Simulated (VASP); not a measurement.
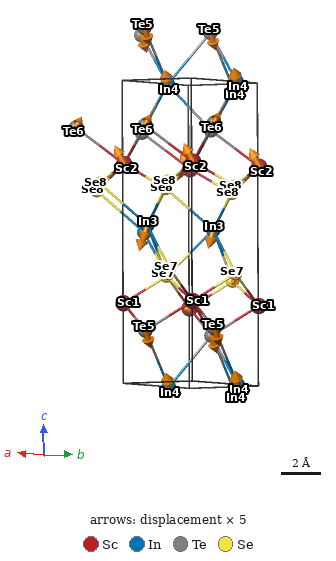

This is a relaxation of crystalline ScInTeSe (a generated structure, set up in P1). The starting structure is drawn; orange arrows show the displacements (the part carried along by the change of the cell is left out), magnified 5 times.

The picture is a ball-and-stick view of the cell of the calculation, seen from a free direction.

The run lets cell and atoms move.

Level of theory: Kohn-Sham DFT of a periodic cell, PBE, VASP PAW PBE potentials, recommended in VASP 6.6.1.

Input file:
```
PREC = Normal ; ENCUT = 520
EDIFF = 1E-5 ; ISMEAR = 0
SIGMA = 0.15 ; LREAL = Auto
LASPH = True ; NELM = 80
ALGO = Fast ; ISIF = 3
LWAVE = False ; LCHARG = False
GGA = PE ; IBRION = 2
NSW = 110 ; EDIFFG = -0.03
ISYM = 0 ; KPAR = 4
```

Command:
```bash
cat potpaw_PBE.64/Sc_sv/POTCAR potpaw_PBE.64/In_d/POTCAR potpaw_PBE.64/Te/POTCAR potpaw_PBE.64/Se/POTCAR > POTCAR
mpirun -np 4 vasp_std > vasp.out
```

Q: What did the optimiser do to the structure, and how much energy did it gain?

A: Te5 moves most relative to the cell: 0.23 Å roughly along [−3 −2 −1]. By element the largest moves are Te 0.23 Å, Sc 0.22 Å, In 0.22 Å, Se 0.10 Å. Cell: a 4.160 → 4.067 Å (−2.2 %), b 4.024 → 4.074 Å (+1.2 %), c 15.965 → 15.829 Å (−0.9 %), α 91.3° → 90.1°, β 89.7° → 90.0°, γ 120.3° → 120.0°. Volume −1.6 %. Among the contacts that change: In4–Te5 3.857 → 3.384 Å, Sc1–Te5 2.709 → 2.947 Å, Sc2–Se8 2.526 → 2.760 Å, Sc2–Te6 3.169 → 2.943 Å. Among the angles between lasting bonds that change: Te6–Sc2–Se8 165.7° → 174.6°, Te5–Sc1–Se7 80.1° → 88.8°, Se8–Sc2–Se8 102.7° → 95.2°. The space group stays P1 (No. 1). The energy falls by 66.1 meV per atom in 26 geometry steps. Largest force component: 1.5 eV/Å at the start, 0.027 eV/Å at the end. The pressure goes from 1.16 to −0.08 GPa.

Timing: the PBE cell relaxation behind this (8 atoms in its input) needed 8.4 min of wall time on 4 MPI ranks of Intel Xeon 6975P-C (Granite Rapids). The host was shared with other jobs, which can slow a run.

Refining the calculation:

There is a warning in the output of the VASP run above:

```
You have a (more or less) 'small supercell' and for smaller cells
it is recommended to use the reciprocal-space projection scheme!
The real-space optimization is not efficient for small cells and it
is also less accurate ...
Therefore, set LREAL=.FALSE. in the INCAR file.
```

LREAL = Auto evaluates the projectors on a real-space grid. That approximation is meant to save time in large cells, and LREAL = .FALSE. avoids its error.

So the calculation was run again with this line in the INCAR, and nothing else changed:

```
LREAL = .FALSE.
```

The warning no longer appears.

|  | first run | second run |
| --- | --- | --- |
| relaxed length of the first cell vector (Å) | 4.067 | 4.067 |
| relaxed length of the second cell vector (Å) | 4.074 | 4.068 |
| relaxed length of the third cell vector (Å) | 15.829 | 15.823 |

Here the values hardly move, which could only be known by checking. The table's cell vectors are those of the input file, which needn't be the axes named or drawn above.

Both runs used VASP 6.6.1, the later one in a build with local bug fixes. The second took 57 min on one core of an Intel Xeon 6975P-C, on a shared host.
